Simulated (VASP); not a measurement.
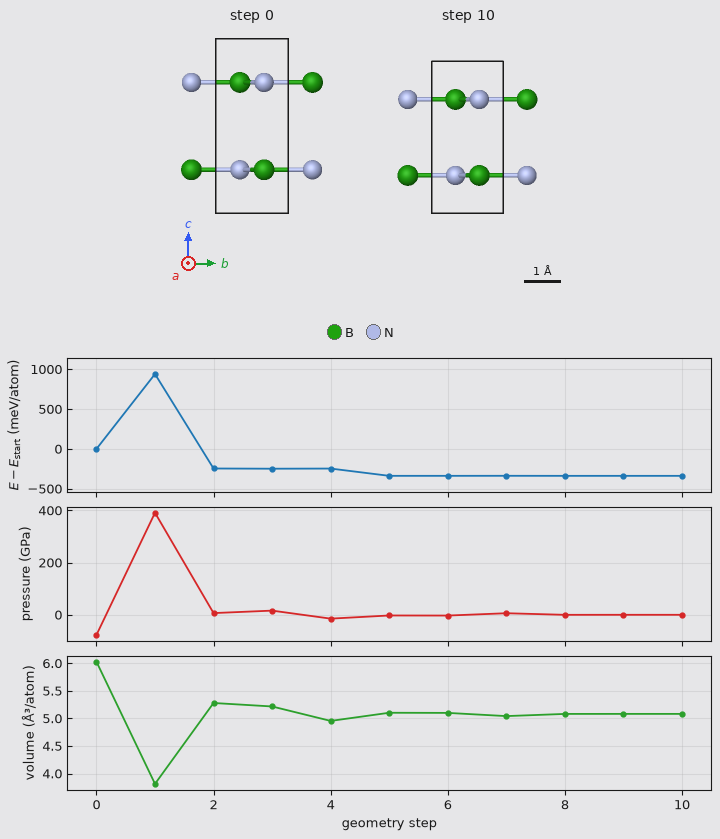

First and last geometry of a relaxation of a crystal of BN (set up in P6_3/mmc), with the history of the run. A ball-and-stick model of the cell of the calculation, seen along the a axis.

The run lets cell and atoms move.

The calculation used Kohn-Sham DFT of a periodic cell, PBE with D3(BJ), VASP PAW PBE potentials, recommended in VASP 6.6.1.

Input
```
SYSTEM = BN
PREC     = Accurate       ! precision mode
ENCUT    = 200            ! plane-wave cutoff, eV
EDIFF    = 1E-7           ! SCF threshold, eV
ISMEAR   = 0              ! smearing method
SIGMA    = 0.02           ! smearing width, eV
LREAL    = .False.        ! projectors in reciprocal space
LASPH    = .True.         ! aspherical terms in the spheres
NELM     = 60             ! most SCF steps
ALGO     = Normal         ! electronic algorithm
ISIF     = 3              ! what is computed and relaxed
LWAVE    = .False.        ! write WAVECAR
LCHARG   = .False.        ! write CHGCAR
GGA      = PE             ! functional
IVDW     = 12             ! dispersion correction
IBRION   = 2              ! ionic algorithm
NSW      = 80             ! ionic steps
EDIFFG   = -0.002         ! ionic threshold
```

Command:
```bash
cat potpaw_PBE.64/B/POTCAR potpaw_PBE.64/N/POTCAR > POTCAR
mpirun -np 1 vasp_std > vasp.out
```

Read the history and describe the run.

Answer. It converged. The atoms keep their places relative to the cell (all moves are under 0.005 Å). The volume changes by −15.7 %, with a = b 2.374 → 2.336 Å (−1.6 %), c 4.943 → 4.301 Å (−13.0 %). Among the contacts that change: B–N 2.471 → 2.150 Å, B–N 1.370 → 1.349 Å. The space group stays P6_3/mmc (No. 194). Over 10 geometry steps the energy falls by 338 meV per atom. All forces vanish by symmetry, so only the cell relaxes. The pressure goes from −77.20 to 0.01 GPa. At step 1 the optimiser overshot: the energy rose above the start, and later steps came back. The volume changes by over a tenth within one run on a fixed set of plane waves, so the end point should be relaxed again from the new cell.

```
step  E − E(0), meV/atom  pressure, GPa  volume, Å³/atom
   0                0.00         -77.20            6.029
   1              939.75         391.16            3.814
   2             -245.43           6.59            5.280
   3             -248.06          16.06            5.217
   4             -246.22         -14.67            4.955
   5             -337.51          -2.56            5.103
   6             -337.54          -2.86            5.100
   7             -336.99           6.05            5.042
   8             -337.69          -0.07            5.082
   9             -337.69           0.04            5.082
  10             -337.69           0.01            5.082
```

Run time: the PBE+D3(BJ) cell relaxation behind this (4 atoms in its input) took 36 s on one MPI rank of Intel Xeon Platinum 8488C (Sapphire Rapids). The host was shared with other jobs.

Follow-up:

There is a fault in the input of the VASP run above. ENCUT = 200 eV lies below the default cutoff (ENMAX) of the N potential. An incomplete basis shows most in the stress, where it acts as a false pressure (Pulay stress), and so also in a relaxed cell. The usual choice for stresses is about 1.3 times the largest ENMAX.

The run was repeated with this line in the INCAR, and nothing else changed:

```
ENCUT = 520
```

|  | first run | second run |
| --- | --- | --- |
| relaxed volume per atom (Å³) | 5.08 | 8.01 |
| relaxed length of the first cell vector (Å) | 2.336 | 2.504 |
| relaxed length of the third cell vector (Å) | 4.301 | 5.902 |
| gap on the k mesh (eV) | 3.62 | 4.11 |

With the change the relaxed volume per atom grows by 2.93 Å³ (58 %) and the gap rises by 0.49 eV. As far as this setting goes, the second run's values are the better ones. But the second run ends far from its input cell, whose plane waves it kept, so it should be relaxed again from there. The other settings and the input cell are as before, and weren't tested.

Both runs used VASP 6.6.1, the later one in a build with local bug fixes that don't change this comparison. The second took 129 s on one core of an Intel Xeon Platinum 8375C, on a shared host.
